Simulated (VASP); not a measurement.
# Driving VASP from ASE on ZnCu, part 2 of 3

Do ASE scripts that read ZnCu from different structure formats give one answer, and do several routes find one equilibrium volume? All runs use LDA. Left out of this account: 1 further run (fields: a reference on another mesh). The start is a cell from a database of measured crystal structures.

VASP 6.6.1, plane waves and PAW; the level of theory is named at each step.

So far. Step 2 (Self-consistent run (LDA, through ASE)): The pressure is -9.66 GPa and the largest force 0.000 eV/Å, so the cell is not at a minimum at these settings. Step 3 (Total energy, forces and stress (LDA, through ASE)): The energy lies +4.89 meV an atom from the first script, on another mesh.

## (4) Relaxing cell and atoms (LDA, through ASE)

Level of this step: LDA; plane waves and PAW (Zn, Cu) (VASP).

Properties are meant for the cell that this level of theory prefers, so cell and atoms are relaxed first (ISIF = 3) until forces and stress are small; EDIFFG sets the threshold.

Contents of run.py:

```python
import numpy as np
from ase.calculators.vasp import Vasp
from ase import Atoms

atoms = Atoms(['Zn', 'Cu'],
              cell=[[2.945, 0.0, 0.0], [0.0, 2.945, 0.0], [0.0, 0.0, 2.945]],
              scaled_positions=[[0.5, 0.5, 0.5], [0.0, 0.0, 0.0]],
              pbc=True)

calc = Vasp(
    xc='lda',
    pp='LDA',
    prec='Accurate',
    encut=400,
    ediff=1e-06,
    nelm=100,
    ismear=-1,
    sigma=0.05,
    lreal=False,
    algo='Normal',
    nbands=17,
    lasph=True,
    lorbit=11,
    lwave=False,
    lcharg=False,
    kpar=2,
    ibrion=2,
    nsw=60,
    isif=3,
    ediffg=-0.01,
    pp_version='64',
    setups={'Zn': '', 'Cu': ''},
    kpts=(13, 13, 13),
    gamma=True,
    txt='vasp.out',
)
atoms.calc = calc

print("energy (eV):", round(atoms.get_potential_energy(), 6))
print("Fermi level (eV):", round(calc.get_fermi_level(), 4))
print("forces (eV/A):")
print(np.round(atoms.get_forces(), 4))
print("stress (GPa, Voigt, tension positive):", np.round(atoms.get_stress() * 160.21766, 3))
print("cell (A, degrees):", np.round(atoms.cell.cellpar(), 4))
print("volume (A^3):", round(atoms.get_volume(), 4))
print("positions:")
print(np.round(atoms.get_scaled_positions(), 5))
```

The projector-augmented-wave data sets are Zn and Cu (LDA family, release 64).

Launch:

```sh
$ export ASE_VASP_COMMAND="mpirun -np 2 vasp_std"
$ python run.py
```

Output:

```text
energy (eV): -6.801504
Fermi level (eV): 6.0615
forces (eV/A):
[[ 0. -0.  0.]
 [-0.  0.  0.]]
stress (GPa, Voigt, tension positive): [ 0.005  0.005  0.005  0.    -0.     0.   ]
cell (A, degrees): [ 2.8731  2.8731  2.8731 90.     90.     90.    ]
volume (A^3): 23.7154
positions:
[[0.5 0.5 0.5]
 [0.  0.  0. ]]
```

The job ended after 24 s (2 MPI ranks of Intel Xeon 6975P-C (Granite Rapids), shared host; peak memory 0.27 GiB; 43 s of CPU time).

ASE turned this into the INCAR:

```
ENCUT = 400.000000
SIGMA = 0.050000
EDIFF = 1.00e-06
EDIFFG = -1.00e-02
ALGO = Normal
PREC = Accurate
IBRION = 2
ISIF = 3
ISMEAR = -1
KPAR = 2
LORBIT = 11
NBANDS = 17
NELM = 100
NSW = 60
LASPH = .TRUE.
LCHARG = .FALSE.
LWAVE = .FALSE.
LREAL = .FALSE.
```

The KPOINTS that ASE wrote:

```
KPOINTS created by Atomic Simulation Environment
0
Gamma
13 13 13
0 0 0
```

VASP's own log, vasp.out:

```text
[... set-up lines as in an earlier step ...]
 entering main loop
       N       E                     dE             d eps       ncg     rms          rms(c)
[... 12 cycles as in an earlier step ...]
   1 F= -.67431226E+01 E0= -.67402057E+01  d E =-.674312E+01
 curvature:   0.00 expect dE= 0.000E+00 dE for cont linesearch  0.000E+00
 trial: gam= 0.00000 g(F)=  0.000E+00 g(S)=  0.172E+00 ort = 0.000E+00 (trialstep = 0.100E+01)
 search vector abs. value=  0.172E+00
 bond charge predicted
       N       E                     dE             d eps       ncg     rms          rms(c)
DAV:   1    -0.126165715225E+02   -0.58734E+01   -0.61625E+01  2931   0.167E+02    0.199E+01
DAV:   2    -0.938114340101E+01    0.32354E+01   -0.47013E+01  2959   0.184E+02    0.896E+00
DAV:   3    -0.696712933763E+01    0.24140E+01   -0.82275E+00  3027   0.207E+02    0.323E+00
DAV:   4    -0.684972871339E+01    0.11740E+00   -0.64768E-01  3263   0.127E+01    0.181E+00
DAV:   5    -0.678741201563E+01    0.62317E-01   -0.27699E-02  4258   0.400E+00    0.250E-01
DAV:   6    -0.678700041496E+01    0.41160E-03   -0.67463E-03  3713   0.187E+00    0.115E-01
DAV:   7    -0.678694238395E+01    0.58031E-04   -0.61362E-04  4283   0.778E-01    0.130E-02
DAV:   8    -0.678694111020E+01    0.12737E-05   -0.36081E-05  4266   0.185E-01    0.976E-03
DAV:   9    -0.678694133398E+01   -0.22378E-06   -0.58070E-06  3032   0.585E-02
   2 F= -.67869413E+01 E0= -.67843806E+01  d E =-.438188E-01
[...]
3 F= -.68042589E+01 E0= -.68015308E+01  d E =-.611363E-01
[...]
4 F= -.68042369E+01 E0= -.68015028E+01  d E =-.611143E-01
 curvature:  -0.33 expect dE=-0.134E-04 dE for cont linesearch -0.134E-04
 ZBRENT: accuracy reached
 trial: gam=-0.01516 g(F)=  0.104E-65 g(S)=  0.407E-04 ort = 0.264E-02 (trialstep = 0.932E+00)
 search vector abs. value=  0.974E-08
 bond charge predicted
       N       E                     dE             d eps       ncg     rms          rms(c)
DAV:   1    -0.680423793223E+01   -0.11352E-05   -0.34921E-06  2787   0.440E-02    0.403E-03
DAV:   2    -0.680423774840E+01    0.18383E-06   -0.19093E-06  1519   0.361E-02
   5 F= -.68042377E+01 E0= -.68015037E+01  d E =-.883063E-06
 trial-energy change:   -0.000001  1 .order   -0.000000   -0.000001   -0.000000
 step:   0.9613(harm=  0.9613)  dis= 0.00000  next Energy=    -6.804237 (dE=-0.301E-06)
 reached required accuracy - stopping structural energy minimisation
```

From OUTCAR (step 4):

```text
The static configuration has the point symmetry O_h .

 Found     84 irreducible k-points:

   NELECT =      23.0000    total number of electrons

 E-fermi :   6.0615

 k-point     1 :       0.0000    0.0000    0.0000
  band No.  band energies     occupation
    ...
      7       2.2214      2.00000
      8       2.2214      2.00000
      9       3.1421      2.00000
     10       3.1421      2.00000
     11       3.1421      2.00000
     12      12.4928      0.00000
     13      12.4928      0.00000
     14      12.4928      0.00000
     15      17.9232      0.00000
     16      17.9232      0.00000
    ...

 k-point     2 :       0.0769    0.0000    0.0000
  band No.  band energies     occupation
    ...
      7       2.2122      2.00000
      8       2.2326      2.00000
      9       3.1001      2.00000
     10       3.1001      2.00000
     11       3.1366      2.00000
     12      11.4815      0.00000
     13      12.6690      0.00000
     14      12.6690      0.00000
     15      17.9800      0.00000
     16      18.5099      0.00000
    ...

  Total       -0.0007349     -0.0007349     -0.0007349     -0.0000000     -0.0000000      0.0000000
  in kB       -0.0496477     -0.0496477     -0.0496477     -0.0000000     -0.0000000      0.0000000
  external PRESSURE =      -0.0496477 kB  Pullay stress =       0.0000000 kB

  energy-cutoff  :      400.00
  volume of cell :       23.72
      direct lattice vectors                 reciprocal lattice vectors
     2.873052000  0.000000000 -0.000000000     0.348061922 -0.000000000 -0.000000000
     0.000000000  2.873052000  0.000000000    -0.000000000  0.348061922 -0.000000000
     0.000000000  0.000000000  2.873052000     0.000000000 -0.000000000  0.348061922

 POSITION                                       TOTAL-FORCE (eV/Angst)
 -----------------------------------------------------------------------------------
      1.43653      1.43653      1.43653         0.000000     -0.000000      0.000000
      0.00000      2.87305      2.87305        -0.000000      0.000000      0.000000
 -----------------------------------------------------------------------------------
    total drift:                               -0.000000      0.000000     -0.000000

  FREE ENERGIE OF THE ION-ELECTRON SYSTEM (eV)
  ---------------------------------------------------
  free  energy   TOTEN  =        -6.8042377484 eV

  energy  without entropy=       -6.7987695555  energy(sigma->0) =       -6.80150365

 reached required accuracy - stopping structural energy minimisation

 total charge
# of ion       s       p       d       tot
------------------------------------------
    1        0.607   0.589   9.748  10.944
    2        0.453   0.437   9.193  10.083
--------------------------------------------------
tot          1.060   1.026  18.941  21.027

[... 7 parts as in an earlier step ...]

[... 5 further parts left out ...]
```

The run keeps the 48 symmetry operations of its start, so it cannot find a distortion of lower symmetry.

The steps of the relaxation:

```csv
step,energy less that of the first step (eV),largest force (eV/Å),pressure (GPa),volume (Å³)
1,0.0000,0.0000,-9.66,25.54
2,-0.0438,0.0000,6.25,22.80
3,-0.0611,0.0000,0.19,23.68
4,-0.0611,0.0000,-0.16,23.72
5,-0.0611,0.0000,-0.01,23.72
```

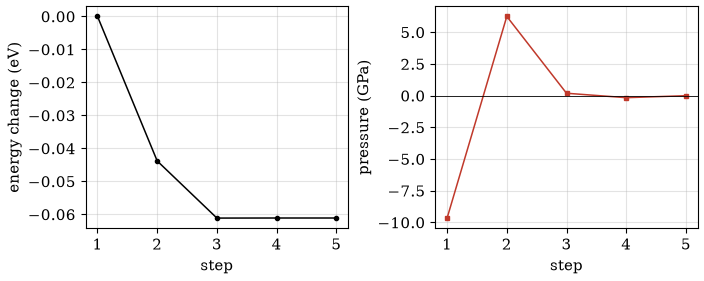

Energy and pressure along the relaxation.

```csv
"conventional cell, symmetrised",before,after,change
a (Å),2.945,2.873,-2.4 %
b (Å),2.945,2.873,-2.4 %
c (Å),2.945,2.873,-2.4 %
volume (Å³/atom),12.77,11.86,-7.2 %
```

The relaxed structure:

```
Zn Cu
1.0
     2.87305    0.00000    0.00000
     0.00000    2.87305    0.00000
     0.00000    0.00000    2.87305
Zn Cu
1 1
Direct
  0.50000 0.50000 0.50000
  0.00000 0.00000 0.00000
```

This step gave:

* irreducible k-points: 84
* free energy (TOTEN): -6.804 eV
* energy at zero smearing: -6.802 eV
* Fermi energy: 6.061 eV
* pressure: -0.004965 GPa
* SCF cycles over all ionic steps: 37

It ends with forces that vanish by symmetry and a pressure of 0.00 GPa.

## (5) Equation of state by an ASE loop (LDA)

An ASE loop scales the volume and fits the energies, which gives the bulk modulus from energies alone.

Contents of run.py:

```python
import numpy as np
from ase.calculators.vasp import Vasp
from ase.io import read
from ase.eos import EquationOfState
from ase.units import GPa

atoms = read('structure.vasp')

calc = Vasp(
    xc='lda',
    pp='LDA',
    prec='Accurate',
    encut=400,
    ediff=1e-06,
    nelm=100,
    ismear=-1,
    sigma=0.05,
    lreal=False,
    algo='Normal',
    nbands=17,
    lasph=True,
    lorbit=11,
    lwave=False,
    lcharg=False,
    kpar=2,
    isif=2,
    pp_version='64',
    setups={'Zn': '', 'Cu': ''},
    kpts=(13, 13, 13),
    gamma=True,
    txt='vasp.out',
)
atoms.calc = calc

cell, volumes, energies = atoms.get_cell(), [], []
for x in [0.94, 0.96, 0.98, 1.0, 1.02, 1.04, 1.06]:
    atoms.set_cell(cell * x ** (1 / 3), scale_atoms=True)
    volumes.append(atoms.get_volume())
    energies.append(atoms.get_potential_energy())
    print(f"{x:.2f}  V = {volumes[-1]:.4f} A^3  E = {energies[-1]:.6f} eV")
v0, e0, b0 = EquationOfState(volumes, energies, eos="birchmurnaghan").fit()
print(f"V0 = {v0:.4f} A^3  E0 = {e0:.6f} eV  B0 = {b0 / GPa:.2f} GPa")
```

Contents of structure.vasp:

```
ZnCu
1.0
    2.9450000000      0.0000000000      0.0000000000
    0.0000000000      2.9450000000      0.0000000000
    0.0000000000      0.0000000000      2.9450000000
Zn Cu
1 1
Direct
    0.5000000000      0.5000000000      0.5000000000
    0.0000000000      0.0000000000      0.0000000000
```

Output:

```text
<dir> UserWarning: The minimum volume of your fit is not in your volumes.  You may not have a minimum in your dataset!
  warnings.warn(
0.94  V = 24.0095 A^3  E = -6.792298 eV
0.96  V = 24.5204 A^3  E = -6.783186 eV
0.98  V = 25.0312 A^3  E = -6.765429 eV
1.00  V = 25.5421 A^3  E = -6.740206 eV
1.02  V = 26.0529 A^3  E = -6.708270 eV
1.04  V = 26.5637 A^3  E = -6.670596 eV
1.06  V = 27.0746 A^3  E = -6.627821 eV
V0 = 23.7843 A^3  E0 = -6.793287 eV  B0 = 151.26 GPa
```

Elapsed: 53 s, on 2 MPI ranks; peak memory 0.26 GiB; 92 s of CPU time.

ASE turned this into the INCAR:

```
ENCUT = 400.000000
SIGMA = 0.050000
EDIFF = 1.00e-06
ALGO = Normal
PREC = Accurate
ISIF = 2
ISMEAR = -1
KPAR = 2
LORBIT = 11
NBANDS = 17
NELM = 100
LASPH = .TRUE.
LCHARG = .FALSE.
LWAVE = .FALSE.
LREAL = .FALSE.
```

ASE turned this into the KPOINTS:

```
KPOINTS created by Atomic Simulation Environment
0
Gamma
13 13 13
0 0 0
```

VASP's own log, vasp.out (the last of its runs):

```text
[banner, memory and clock lines left out]
running    2 mpi-ranks, on    1 nodes
 distrk:  each k-point on    1 cores,    2 groups
 distr:  one band on    1 cores,    1 groups

 POSCAR found type information on POSCAR ZnCu
 POSCAR found :  2 types and       2 ions
 LDA part: xc-table for (Slater(with rela. corr.)+CA(PZ))
 , standard interpolation
 POSCAR, INCAR and KPOINTS ok, starting setup
 FFT: planning ... GRIDC
 FFT: planning ... GRID_SOFT
 FFT: planning ... GRID
 WAVECAR not read
 WARNING: random wavefunctions but no delay for mixing, default for NELMDL
 entering main loop
       N       E                     dE             d eps       ncg     rms          rms(c)
DAV:   1     0.100856969968E+03    0.10086E+03   -0.96204E+03  2992   0.185E+03
DAV:   2    -0.438271824551E+01   -0.10524E+03   -0.10150E+03  2866   0.280E+02
DAV:   3    -0.772086364219E+01   -0.33381E+01   -0.33232E+01  3376   0.662E+01
DAV:   4    -0.774582846454E+01   -0.24965E-01   -0.24961E-01  3448   0.515E+00
DAV:   5    -0.774623978894E+01   -0.41132E-03   -0.41131E-03  3552   0.681E-01    0.929E+00
DAV:   6    -0.769488833820E+01    0.51351E-01   -0.16731E+01  3007   0.982E+01    0.643E+00
DAV:   7    -0.664367954096E+01    0.10512E+01   -0.36702E+00  3013   0.929E+01    0.200E+00
DAV:   8    -0.664063027459E+01    0.30493E-02   -0.17883E-01  3951   0.627E+00    0.113E+00
DAV:   9    -0.663072866330E+01    0.99016E-02   -0.15577E-02  3427   0.262E+00    0.504E-02
DAV:  10    -0.663071010507E+01    0.18558E-04   -0.56655E-04  4395   0.386E-01    0.372E-02
DAV:  11    -0.663071076124E+01   -0.65616E-06   -0.49467E-05  3324   0.204E-01    0.115E-02
DAV:  12    -0.663070952876E+01    0.12325E-05   -0.10320E-05  3205   0.820E-02    0.251E-03
DAV:  13    -0.663070947326E+01    0.55510E-07   -0.41851E-07  1639   0.130E-02
   1 F= -.66307095E+01 E0= -.66278207E+01  d E =-.577748E-02
```

From OUTCAR (step 5):

```text
   ENCUT  =  400.0 eV  29.40 Ry    5.42 a.u.   4.90  4.90  4.90*2*pi/ulx,y,z

   NELECT =      23.0000    total number of electrons

 E-fermi :   4.7288

 k-point     1 :       0.0000    0.0000    0.0000
  band No.  band energies     occupation
    ...
      7       1.3110      2.00000
      8       1.3110      2.00000
      9       2.0786      2.00000
     10       2.0786      2.00000
     11       2.0786      2.00000
     12      10.7207      0.00000
     13      10.7207      0.00000
     14      10.7207      0.00000
     15      15.7838      0.00000
     16      15.7838      0.00000
    ...

  Total       -2.5062624     -2.5062624     -2.5062624      0.0000000      0.0000000     -0.0000000
  in kB     -148.3116798   -148.3116798   -148.3116798      0.0000000      0.0000000     -0.0000000
  external PRESSURE =    -148.3116798 kB  Pullay stress =       0.0000000 kB

 POSITION                                       TOTAL-FORCE (eV/Angst)
 -----------------------------------------------------------------------------------
      1.50138      1.50138      1.50138         0.000000      0.000000      0.000000
      0.00000      0.00000      0.00000         0.000000      0.000000      0.000000
 -----------------------------------------------------------------------------------
    total drift:                               -0.000000      0.000000     -0.000000

  FREE ENERGIE OF THE ION-ELECTRON SYSTEM (eV)
  ---------------------------------------------------
  free  energy   TOTEN  =        -6.6307094733 eV

  energy  without entropy=       -6.6249319926  energy(sigma->0) =       -6.62782073

[... 4 parts as in an earlier step ...]

[... 12 further parts left out ...]
```

The minimum lies outside the volumes of the loop, so the fit is an extrapolation and is not used; the loop should be centred on a relaxed cell.

## Correction: the volumes don't enclose the minimum

The output of the script in step 5 has a warning from the fit:

```text
UserWarning: The minimum volume of your fit is not in your volumes.  You may not have a minimum in your dataset!
```

The volumes run from 24.01 to 27.07 Å³, and the fitted minimum lies outside them, so V0 and B0 are extrapolated. The series was run again and carried on in the same steps to smaller cells, 22 single points in all with the same INCAR and KPOINTS. As before, the given cell is only scaled. These are the seven round the lowest energy:

| volume (Å³) | energy (eV) |
| --- | --- |
| 22.4768 | -6.755026 |
| 22.9877 | -6.779670 |
| 23.4986 | -6.791557 |
| 24.0095 | -6.792298 |
| 24.5204 | -6.783185 |
| 25.0313 | -6.765425 |
| 25.5422 | -6.740197 |

A Birch-Murnaghan fit through them gives V0 = 23.79 Å³ and B0 = 151.5 GPa, where the first fit had 23.78 Å³ and 151.3 GPa. The inner five points alone give 23.79 Å³ and 151.5 GPa, which shows how firm the fit is. The first series took 53 s, and the extended one 88 s. The first run was on 2 MPI ranks of Intel Xeon 6975P-C (Granite Rapids), shared host. The new runs used another build of VASP 6.6.1, on 2 MPI ranks of AMD EPYC (Zen 4) in a virtual machine, shared host.

(Continued in part 3 of 3.)

[Lines on the potential files, build, host, timing and source positions are cut from VASP's logs without a mark.]

[Logs are printed without paths, hosts, clocks, repeated set-up lines and the standing remarks that a program may print on its own settings, such as how far it seeks lower states.]

[Hosts, paths, dates, database ids (printed as entryN), source tags and the programs' standing remarks are cut or masked in the printed files.]
